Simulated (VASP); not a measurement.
# VASP on Gd (Gadolinium): levels and jobs varied, part 2 of 3

How do the results for Gd (Gadolinium) move with the method? Left out of this account: 3 further runs (bands with HSE06 + SOC and self-consistent run: it ended without a result to show; orbitals: starting orbitals for a run that is left out). The start is a cell from a database of measured crystal structures.

VASP 6.6.1, plane waves and PAW; the level of theory is named at each step.

So far. Step 2 (Reference run): The pressure is 0.06 GPa and the largest force 0.000 eV/Å.

## 3. A semilocal run for the hybrid's start

This step: PBE, spin-polarised from an antiferromagnetic start; plane waves and PAW (Gd) (VASP 6.6.1).

A hybrid converges badly from random orbitals, so a cheap semilocal run writes a WAVECAR on the same mesh first.

INCAR

```
SYSTEM = Gd
PREC = Accurate
ENCUT = 450
EDIFF = 1E-05
NELM = 100
ISMEAR = 1
SIGMA = 0.2
LREAL = .FALSE.
ALGO = Normal
GGA = PE
ISPIN = 2
MAGMOM = 7 -7
LMAXMIX = 6
LORBIT = 11
LWAVE = .TRUE.
LCHARG = .FALSE.
```

POSCAR

```
Gd
1.0
    3.6483470000     -0.0820610000      0.0414190000
   -1.8952410000      3.1779830000     -0.0434760000
    0.0658720000     -0.0418080000      5.7889010000
Gd
2
Direct
    0.6666666667      0.3333333333      0.7500000000
    0.3333333333      0.6666666667      0.2500000000
```

KPOINTS

```
Automatic mesh
0
Gamma
5 5 3
0 0 0
```

PAW data sets: Gd (PBE family, release 64).

Launch:

```bash
$ mpirun -np 1 vasp_std
```

Some long numbers in the logs are rounded to 6 decimals here.

The program printed:

```text
[... set-up lines as in an earlier step ...]
 entering main loop
       N       E                     dE             d eps       ncg     rms          rms(c)
DAV:   1     0.252426712310E+03    0.25243E+03   -0.11558E+04  4432   0.696E+03
DAV:   2     0.389519927786E+02   -0.21347E+03   -0.20946E+03  5340   0.498E+02
DAV:   3    -0.759182359369E+01   -0.46544E+02   -0.46121E+02  5996   0.263E+02
DAV:   4    -0.166523310951E+02   -0.90605E+01   -0.88537E+01  6654   0.998E+01
DAV:   5    -0.185666688641E+02   -0.19143E+01   -0.18930E+01  6556   0.403E+01    0.534E+01
DAV:   6    -0.281372841512E+02   -0.95706E+01   -0.56807E+01  5436   0.255E+02    0.111E+02
DAV:   7    -0.227384556301E+02    0.53988E+01   -0.48917E+01  5696   0.932E+01    0.557E+01
DAV:   8    -0.245381990015E+02   -0.17997E+01   -0.16193E+01  5078   0.695E+01    0.822E+01
DAV:   9    -0.466956112776E+02   -0.22157E+02   -0.10183E+02  6338   0.104E+02    0.280E+02
DAV:  10    -0.412482753490E+02    0.54473E+01   -0.73696E+00  6162   0.224E+01    0.165E+02
DAV:  11    -0.440175228565E+02   -0.27692E+01   -0.15459E+00  6598   0.252E+01    0.154E+02
DAV:  12    -0.232950395451E+02    0.20722E+02   -0.23957E+01  5852   0.752E+01    0.943E+01
DAV:  13    -0.223400327213E+02    0.95501E+00   -0.20184E+01  6656   0.363E+01    0.760E+01
DAV:  14    -0.232197483178E+02   -0.87972E+00   -0.58333E+00  6618   0.254E+01    0.550E+01
DAV:  15    -0.231352496804E+02    0.84499E-01   -0.19507E+00  6488   0.178E+01    0.468E+01
DAV:  16    -0.231012154093E+02    0.34034E-01   -0.14380E+00  6688   0.140E+01    0.385E+01
DAV:  17    -0.233314431863E+02   -0.23023E+00   -0.13671E+00  6610   0.173E+01    0.222E+01
DAV:  18    -0.233589219275E+02   -0.27479E-01   -0.41272E-01  6648   0.124E+01    0.128E+01
DAV:  19    -0.233257568680E+02    0.33165E-01   -0.48641E-01  6384   0.132E+01    0.140E+01
DAV:  20    -0.233571263733E+02   -0.31370E-01   -0.32462E-01  6016   0.944E+00    0.905E+00
DAV:  21    -0.233702338872E+02   -0.13108E-01   -0.15579E-01  6640   0.633E+00    0.478E+00
DAV:  22    -0.233763447144E+02   -0.61108E-02   -0.10179E-01  6192   0.867E+00    0.618E+00
DAV:  23    -0.233828864473E+02   -0.65417E-02   -0.41721E-02  6662   0.459E+00    0.717E+00
DAV:  24    -0.233864230758E+02   -0.35366E-02   -0.16210E-02  6672   0.332E+00    0.472E+00
DAV:  25    -0.233896240588E+02   -0.32010E-02   -0.81980E-03  6660   0.234E+00    0.336E+00
DAV:  26    -0.233868514499E+02    0.27726E-02   -0.47053E-03  6106   0.280E+00    0.289E+00
DAV:  27    -0.233821634511E+02    0.46880E-02   -0.10760E-02  5580   0.404E+00    0.300E+00
DAV:  28    -0.233809193452E+02    0.12441E-02   -0.49876E-03  6666   0.216E+00    0.337E+00
DAV:  29    -0.233810843655E+02   -0.16502E-03   -0.13519E-03  6606   0.529E-01    0.337E+00
DAV:  30    -0.233810224808E+02    0.61885E-04   -0.32191E-04  6688   0.746E-01    0.338E+00
DAV:  31    -0.233807726334E+02    0.24985E-03   -0.37475E-04  5734   0.839E-01    0.342E+00
DAV:  32    -0.233805118646E+02    0.26077E-03   -0.79837E-04  5968   0.114E+00    0.355E+00
DAV:  33    -0.233805308368E+02   -0.18972E-04   -0.84902E-04  6220   0.143E+00    0.398E+00
DAV:  34    -0.233805159458E+02    0.14891E-04   -0.35784E-04  6560   0.386E-01    0.410E+00
DAV:  35    -0.233804977128E+02    0.18233E-04   -0.11686E-04  4144   0.331E-01    0.430E+00
DAV:  36    -0.233805012811E+02   -0.35683E-05   -0.10611E-04  4320   0.466E-01    0.460E+00
DAV:  37    -0.233805133050E+02   -0.12024E-04   -0.71761E-05  4314   0.263E-01    0.484E+00
DAV:  38    -0.233805354568E+02   -0.22152E-04   -0.33689E-05  3424   0.177E-01    0.497E+00
DAV:  39    -0.233805339630E+02    0.14938E-05   -0.93602E-06  3084   0.209E-01
   1 F= -.23380534E+02 E0= -.23382149E+02  d E =0.484485E-02  mag=     0.0000
 writing wavefunctions
```

It took 5.3 min on 1 MPI rank of Intel Xeon Platinum 8375C at 2.90GHz (Ice Lake), shared host; peak memory 0.25 GiB.

Parts of OUTCAR (step 3):

```text
  LATTYP: Found a triclinic cell.
 ALAT       =     3.7004600469
 B/A-ratio  =     0.9614547487
 C/A-ratio  =     1.5645153988
 COS(alpha) =     0.0012555477
 COS(beta)  =     0.0237769591
 COS(gamma) =     0.4949507862

 Subroutine GETGRP returns: Found  2 space group operations
 (whereof  2 operations were pure point group operations)

The static configuration has the point symmetry S_2 .

 Found     38 irreducible k-points:

   k-points           NKPTS =     38   k-points in BZ     NKDIM =     38   number of bands    NBANDS=     22

   ENCUT  =  450.0 eV  33.07 Ry    5.75 a.u.   6.31  6.40 10.01*2*pi/ulx,y,z

   NELECT =      36.0000    total number of electrons

 E-fermi :   2.9142

 spin component 1
 k-point     1 :       0.0000    0.0000    0.0000
  band No.  band energies     occupation
    ...
     13      -1.7087      1.00000
     14      -1.6981      1.00000
     15      -1.6947      1.00000
     16      -1.6833      1.00000
     17       1.0275      1.00000
     18       3.4463     -0.00055
     19       3.4796     -0.00024
     20       3.5533     -0.00003
     21       3.5861     -0.00001
     22       3.5965     -0.00001

 k-point     2 :       0.2000   -0.0000   -0.0000
  band No.  band energies     occupation
    ...
     13      -1.7196      1.00000
     14      -1.7063      1.00000
     15      -1.6964      1.00000
     16      -0.7779      1.00000
     17       1.8425      1.00000
     18       3.2394     -0.02186
     19       3.3149     -0.00790
     20       3.5263     -0.00007
     21       3.5354     -0.00005
     22       3.5880     -0.00001

 k-point     3 :       0.4000   -0.0000   -0.0000
  band No.  band energies     occupation
    ...
     14      -1.6930      1.00000
     15      -1.6760      1.00000
     16       0.9137      1.00000
     17       1.9058      1.00000
     18       2.1779      1.00000
     19       3.2557     -0.01822
     20       3.5289     -0.00006
     21       3.5888     -0.00001
     22       3.6320     -0.00000

 k-point     4 :       0.0000    0.2000    0.0000
  band No.  band energies     occupation
    ...
     13      -1.7189      1.00000
     14      -1.7046      1.00000
     15      -1.6948      1.00000
     16      -0.8050      1.00000
     17       1.8146      1.00000
     18       3.2288     -0.02432
     19       3.2864     -0.01220
     20       3.5171     -0.00009
     21       3.5253     -0.00007
     22       3.5989     -0.00001

  Total       -1.0423180     -0.9130792     -1.1780905      0.4002758      0.1375992     -0.2211865
  in kB      -25.2237275    -22.0961947    -28.5093758      9.6865322      3.3298510     -5.3526342
  external PRESSURE =     -25.2764327 kB  Pullay stress =       0.0000000 kB

  energy-cutoff  :      450.00
  volume of cell :       66.21
      direct lattice vectors                 reciprocal lattice vectors
     3.648347000 -0.082061000  0.041419000     0.277845417  0.165670676 -0.001965118
    -1.895241000  3.177983000 -0.043476000     0.007149001  0.318958815  0.002222203
     0.065872000 -0.041808000  5.788901000    -0.001934265  0.001210098  0.172775110

 POSITION                                       TOTAL-FORCE (eV/Angst)
 -----------------------------------------------------------------------------------
      1.84989      0.97326      4.35480        -0.024003      0.000096      0.005915
     -0.03091      2.08085      1.43205         0.024003     -0.000096     -0.005915
 -----------------------------------------------------------------------------------
    total drift:                                0.000000     -0.000000     -0.000000

  FREE ENERGIE OF THE ION-ELECTRON SYSTEM (eV)
  ---------------------------------------------------
  free  energy   TOTEN  =       -23.3805339630 eV

  energy  without entropy=      -23.3853788148  energy(sigma->0) =      -23.38214891

 total charge
# of ion       s       p       d       f       tot
--------------------------------------------------
    1        2.073   5.559   0.579   6.993  15.205
    2        2.073   5.559   0.579   6.993  15.205
--------------------------------------------------
tot          4.146  11.119   1.159  13.986  30.410

 magnetization (x)
# of ion       s       p       d       f       tot
--------------------------------------------------
    1        0.008  -0.069   0.210   6.803   6.953
    2       -0.008   0.069  -0.210  -6.803  -6.953
--------------------------------------------------
tot          0.000   0.000   0.000   0.000   0.000

[... 1 part as in an earlier step ...]

[... 11 further parts left out ...]
```

This step gave:

```
bands                   : 22
irreducible k-points    : 38
symmetry operations     : 2
free energy (TOTEN)     : -23.38 eV
energy at zero smearing : -23.38 eV
Fermi energy            : 2.914 eV
pressure                : -2.528 GPa
```

Spin moment in the PAW sphere by atom:

```tsv
atom	spin moment in the PAW sphere (μB)
Gd1	6.95
Gd2	-6.95
```

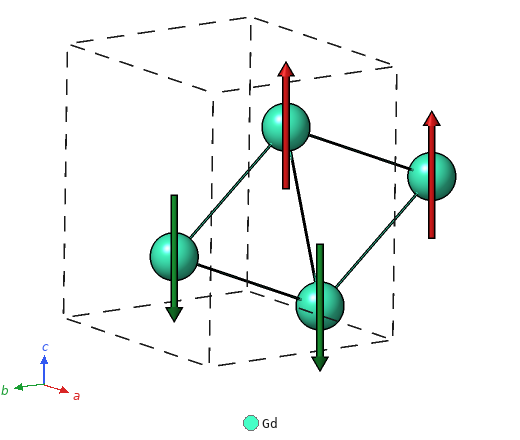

Spin moment in the PAW sphere as arrows, the longest 6.95 μB. Up and down stand for the sign. Arrows give size and sign along the axis of quantisation, drawn up and down the page. The two directions have two colours. 2×1×1 cells are drawn.

## 4. Full relaxation (AM05 + D4), changed input

This step: AM05 with D4, spin-polarised from an antiferromagnetic start; plane waves and PAW (Gd) (VASP 6.6.1).

Properties are meant for the cell that this level of theory prefers, so cell and atoms are relaxed first (ISIF = 3) until forces and stress are small; EDIFFG sets the threshold. AM05 is built from the electron gas and the surface model, and does well on lattice constants. A dispersion term adds the long-range attraction that semilocal functionals lack. D4 lets the coefficients depend on atomic charges too. Some settings are moved from the usual, to see what they do.

INCAR

```
SYSTEM = Gd
PREC = High
ENCUT = 450
EDIFF = 1E-06
NELM = 100
ISMEAR = -1
SIGMA = 0.05
LREAL = .FALSE.
ALGO = Normal
GGA = AM
IVDW = 13
ISPIN = 2
MAGMOM = 7 -7
LMAXMIX = 6
LORBIT = 11
LWAVE = .FALSE.
LCHARG = .FALSE.
IBRION = 2
NSW = 60
ISIF = 3
EDIFFG = -0.01
```

POSCAR

```
Gd
1.0
    3.6360000000      0.0000000000      0.0000000000
   -1.8180000000      3.1488683682      0.0000000000
    0.0000000000      0.0000000000      5.7826000000
Gd
2
Direct
    0.6666666667      0.3333333333      0.7500000000
    0.3333333333      0.6666666667      0.2500000000
```

KPOINTS

```
Automatic mesh
0
Gamma
7 7 4
0 0 0
```

Launch:

```bash
$ mpirun -np 1 vasp_std
```

The program printed:

```text
[banner, memory and clock lines left out]
running    1 mpi-ranks, on    1 nodes
[...]
|                                                                             |
|               ----> ADVICE to this user running VASP <----                  |
|                                                                             |
|     You enforced a specific xc type in the INCAR file but a different       |
|     [... a line on the potential file left out ...]
|     I HOPE YOU KNOW WHAT YOU ARE DOING!                                     |
|                                                                             |

 LDA part: xc-table for (Slater+PW92), standard interpolation
 POSCAR, INCAR and KPOINTS ok, starting setup
[...]
entering main loop
       N       E                     dE             d eps       ncg     rms          rms(c)
DAV:   1     0.256638541772E+03    0.25664E+03   -0.11503E+04  2720   0.694E+03
DAV:   2     0.403556978045E+02   -0.21628E+03   -0.21228E+03  3346   0.503E+02
DAV:   3    -0.751170705766E+01   -0.47867E+02   -0.47510E+02  3792   0.273E+02
DAV:   4    -0.168229097079E+02   -0.93112E+01   -0.90593E+01  4200   0.102E+02
DAV:   5    -0.188462594165E+02   -0.20233E+01   -0.20052E+01  4184   0.413E+01    0.543E+01
DAV:   6    -0.530518875945E+09   -0.53052E+09   -0.49499E+09  3268   0.132E+08    0.205E+04
DAV:   7    -0.129277813582E+10   -0.76226E+09   -0.17634E+09  4136   0.265E+08    0.222E+04
DAV:   8    -0.215867580925E+10   -0.86590E+09   -0.12072E+09  3920   0.123E+08BRMIX: very serious problems
 the old and the new charge density differ
 old charge density:    35.99999 new   35.99957
    0.216E+04
DAV:   9    -0.267283687271E+10   -0.51416E+09   -0.29245E+09  3664   0.134E+08    0.215E+04
 WARNING: Sub-Space-Matrix is not hermitian in DAV           17
  9.719916113440145E-003
 WARNING: Sub-Space-Matrix is not hermitian in DAV           25
  9.717589850421340E-003
 WARNING: Sub-Space-Matrix is not hermitian in DAV           33
  9.715775045247635E-003
DAV:  10    -0.337682838852E+10   -0.70399E+09   -0.72930E+09  4010   0.151E+08BRMIX: very serious problems
 the old and the new charge density differ
 old charge density:    35.99949 new   36.00063
    0.212E+04
DAV:  11    -0.282280151673E+10    0.55403E+09   -0.46110E+09  3984   0.277E+08BRMIX: very serious problems
 the old and the new charge density differ
 old charge density:    36.00063 new   35.99667
    0.151E+04
DAV:  12    -0.140629042833E+10    0.14165E+10   -0.43481E+09  3934   0.140E+08BRMIX: very serious problems
 the old and the new charge density differ
 old charge density:    35.99667 new   35.99977
    0.945E+03
DAV:  13    -0.161709349029E+10   -0.21080E+09   -0.10844E+10  4164   0.242E+08    0.369E+03
[...]
the old and the new charge density differ
 old charge density:    35.99979 new   36.00258
    0.275E+04
 WARNING: Sub-Space-Matrix is not hermitian in DAV           14
 -4.318648373772591E-004
DAV:  46    -0.806569057099E+10    0.17014E+10   -0.27230E+10  4072   0.549E+08BRMIX: very serious problems
 the old and the new charge density differ
 old charge density:    36.00258 new   35.99998
    0.273E+04
 WARNING: Sub-Space-Matrix is not hermitian in DAV           17
 -0.193216
 WARNING: Sub-Space-Matrix is not hermitian in DAV           25
 -0.192832
 WARNING: Sub-Space-Matrix is not hermitian in DAV           33
 -0.192881
DAV:  47    -0.760760771478E+10    0.45808E+09   -0.17277E+10  3608   0.568E+08    0.272E+04
 WARNING: Sub-Space-Matrix is not hermitian in DAV            9
  9.682138783140511E-003
 WARNING: Sub-Space-Matrix is not hermitian in DAV            9
  0.753618
 WARNING: Sub-Space-Matrix is not hermitian in DAV           17
  0.800115
 WARNING: Sub-Space-Matrix is not hermitian in DAV           25
  0.798966
 WARNING: Sub-Space-Matrix is not hermitian in DAV           33
  0.797676
DAV:  48    -0.880846045899E+10   -0.12009E+10   -0.37168E+10  3616   0.363E+08BRMIX: very serious problems
 the old and the new charge density differ
 old charge density:    35.99996 new   35.99738
    0.260E+04
 WARNING: Sub-Space-Matrix is not hermitian in DAV           11
  2.645054012414817E-003
DAV:  49    -0.133447123748E+11   -0.45363E+10   -0.77055E+10  3780   0.648E+08BRMIX: very serious problems
 the old and the new charge density differ
 old charge density:    35.99738 new   35.99837
    0.262E+04
 WARNING: Sub-Space-Matrix is not hermitian in DAV            9
  0.205583
DAV:  50    -0.670324273495E+10    0.66415E+10   -0.21209E+10  3908   0.556E+08BRMIX: very serious problems
 the old and the new charge density differ
 old charge density:    35.99837 new   35.99958
    0.245E+04
DAV:  51    -0.206032205972E+10    0.46429E+10   -0.10313E+10  4142   0.390E+08BRMIX: very serious problems
 the old and the new charge density differ
 old charge density:    35.99958 new   36.00005
    0.929E+03
DAV:  52    -0.228047185007E+10   -0.22015E+09   -0.12919E+10  4224   0.942E+08    0.124E+04
DAV:  53    -0.440519847295E+10   -0.21247E+10   -0.28967E+10  4224   0.598E+08    0.106E+04
DAV:  54    -0.503726702048E+10   -0.63207E+09   -0.23517E+10  4224   0.791E+08    0.184E+04
DAV:  55    -0.343698653210E+10    0.16003E+10   -0.97872E+09  4200   0.513E+08    0.346E+04
|                                                                             |
|     EEEEEEE  RRRRRR   RRRRRR   OOOOOOO  RRRRRR      ###     ###     ###     |
|     E        R     R  R     R  O     O  R     R     ###     ###     ###     |
|     E        R     R  R     R  O     O  R     R     ###     ###     ###     |
|     EEEEE    RRRRRR   RRRRRR   O     O  RRRRRR       #       #       #      |
|     E        R   R    R   R    O     O  R   R                               |
|     E        R    R   R    R   O     O  R    R      ###     ###     ###     |
|     EEEEEEE  R     R  R     R  OOOOOOO  R     R     ###     ###     ###     |
|                                                                             |
|     EDDAV: Call to ZHEGV failed. Returncode = 7 1 8                         |
|                                                                             |
|       ---->  I REFUSE TO CONTINUE WITH THIS SICK JOB ... BYE!!! <----       |
|                                                                             |

1
```

The job ended after 4 min (1 MPI rank).

The run ended with an error.

VASP's message: “EDDAV: Call to ZHEGV failed. Returncode = 7 1 8”. No number of this run is used.

Settings moved from the usual: PREC = High.

PREC = High changes the FFT grids.

## Going back to the run that failed

The cell relaxation in step 4 stopped with an error:

```text
|     EDDAV: Call to ZHEGV failed. Returncode = 7 1 8                         |
```

The new tries, beside the failed run:

| run | outcome | wall time |
| --- | --- | --- |
| first run | stopped with an error | 4 min |
| the same settings | stopped with an error | 51 s |
| a shorter trial step for the ions | stopped with an error | 55 s |
| gentler mixing of the density, a shorter trial step for the ions and more electronic steps | converged after 9 ionic steps | 4.7 min |

The first run was on 1 MPI rank of Intel Xeon Platinum 8375C at 2.90GHz (Ice Lake), shared host. The new runs used another build of VASP 6.6.1, on 4 MPI ranks of AMD EPYC (Zen 3) in a virtual machine, shared host. The input that worked differs from the first in these lines:

```diff
-NELM = 100
+NELM = 400
+KPAR = 4
+AMIN = 0.01
+AMIX = 0.1
+BMIX = 1
+AMIX_MAG = 0.4
+BMIX_MAG = 1
+POTIM = 0.1
```

KPAR shares the k points among the ranks. Started by `mpirun -np 4 vasp_std`, it ends with:

```text
DAV:  10    -0.235155816686E+02    0.60418E-05   -0.33106E-05  3586   0.278E-01    0.517E-02
DAV:  11    -0.235155834774E+02   -0.18088E-05   -0.16304E-05  3532   0.309E-02    0.406E-02
DAV:  12    -0.235155830215E+02    0.45593E-06   -0.16016E-06  1890   0.542E-02
   9 F= -.23883248E+02 E0= -.23870791E+02  d E =-.419694E-04  mag=     0.0000
 curvature:   9.41 expect dE= 0.251E-04 dE for cont linesearch  0.146E-05
 trial: gam=-0.16918 g(F)=  0.575E-48 g(S)=  0.267E-05 ort = 0.142E-05 (trialstep = 0.451E+01)
 search vector abs. value=  0.256E-05
 reached required accuracy - stopping structural energy minimisation
```

Among its results: energy -23.8708 eV; no gap; volume 30.411 Å³/atom; lattice constant a 3.524 Å; lattice constant c 5.655 Å. The atoms that started with a large moment end with +6.92 and -6.92 μB. A cycle that is hard to converge can have several self-consistent states close together, and this doesn't show that it found the lowest.

(Part 2 of 3 ends here.)

[Lines on the potential files, build, host, timing and source positions are cut from VASP's logs without a mark.]

[Logs are printed without paths, hosts, clocks, repeated set-up lines and the standing remarks that a program may print on its own settings, such as how far it seeks lower states.]

[Hosts, paths, dates, database ids (printed as entryN), source tags and the programs' standing remarks are cut or masked in the printed files.]

[In band tables of VASP the shares of atoms and orbitals are scaled to a sum of 1 inside the atoms' spheres.]
